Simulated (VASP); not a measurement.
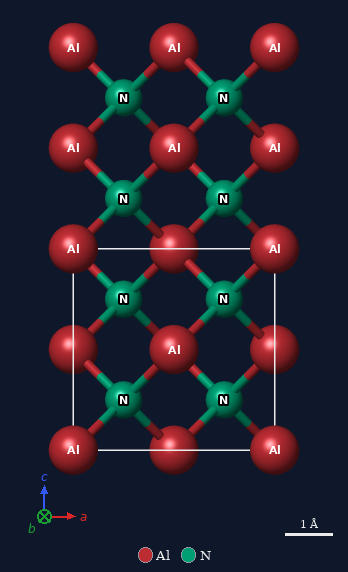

This is the input geometry for a relaxation of solid AlN (set up in F-43m). Style: ball-and-stick. Shown: the conventional cell (4 times the calculation's cell), repeated 1 × 1 × 2 with one cell outlined, along the b axis. Lengths and directions refer to the drawn axes.

The run lets cell and atoms move.

All numbers below come from Kohn-Sham DFT of a periodic cell, PBE, VASP PAW PBE potentials, recommended in VASP.

The input:
```
SYSTEM = AlN
  PREC = Accurate
  ENCUT = 350
  EDIFF = 1E-7
  ISMEAR = 0
  SIGMA = 0.02
  LREAL = .False.
  LASPH = .True.
  NELM = 80
  ALGO = Normal
  ISIF = 3
  LWAVE = .False.
  LCHARG = .False.
  GGA = PE
  IBRION = 2
  NSW = 80
  EDIFFG = -0.002
```

Run as
```bash
cat potpaw_PBE.64/Al/POTCAR potpaw_PBE.64/N/POTCAR > POTCAR
mpirun -np 1 vasp_std > vasp.out
```

The structure:
```
CELL_PARAMETERS angstrom
0.00000 2.18399 2.18399
2.18399 0.00000 2.18399
2.18399 2.18399 0.00000
ATOMIC_POSITIONS crystal
Al 0.00000 0.00000 0.00000
N 0.75000 0.75000 0.75000
```

> What does the optimiser find from here?

After 2 geometry steps the energy has fallen by 3.1 meV per atom. All forces vanish by symmetry, so only the cell relaxes. The pressure goes from −4.82 to −0.02 GPa. The atoms keep their places relative to the cell (all moves are under 0.005 Å). The volume changes by −1.9 %, with a = b = c 4.368 → 4.340 Å (−0.6 %). Some distances before and after: Al–N 1.891 → 1.879 Å. The space group stays F-43m (No. 216). At step 1 the optimiser overshot: the energy rose above the start, and later steps came back. It ran on 1 thread of Intel(R) Xeon(R) Platinum 8488C (Sapphire Rapids) (shared host).

History of the run:

```csv
step,"E − E(0), meV/atom","pressure, GPa","volume, Å³/atom"
0,0.00,-4.82,10.417
1,2.55,6.97,9.952
2,-3.08,-0.02,10.217
```

Timing: the PBE cell relaxation behind this (2 atoms in its input) took 12 s on one MPI rank of Intel Xeon Platinum 8488C (Sapphire Rapids). The machine was shared, so the time is rough.

Follow-up:

There is a fault in the input of the VASP run above. ENCUT = 350 eV lies below the default cutoff (ENMAX) of the N potential. An incomplete basis shows most in the stress, where it acts as a false pressure (Pulay stress), and so also in a relaxed cell. The usual choice for stresses is about 1.3 times the largest ENMAX.

So the calculation was run again with this line in the INCAR, all else as before:

```
ENCUT = 520
```

|  | first run | second run |
| --- | --- | --- |
| relaxed volume per atom (Å³) | 10.22 | 10.66 |
| relaxed length of the first cell vector (Å) | 3.069 | 3.112 |

With the change the relaxed volume per atom grows by 0.44 Å³ (4.3 %). As far as this setting goes, the second run's values are the better ones. The other settings and the input cell are as before, and weren't tested. The table's cell vectors are those of the input file, which needn't be the axes named or drawn above.

Both runs used VASP 6.6.1, the later one in a build with local bug fixes that don't change this comparison. The second took 13 s on one core of an Intel Xeon 6975P-C, on a shared host.
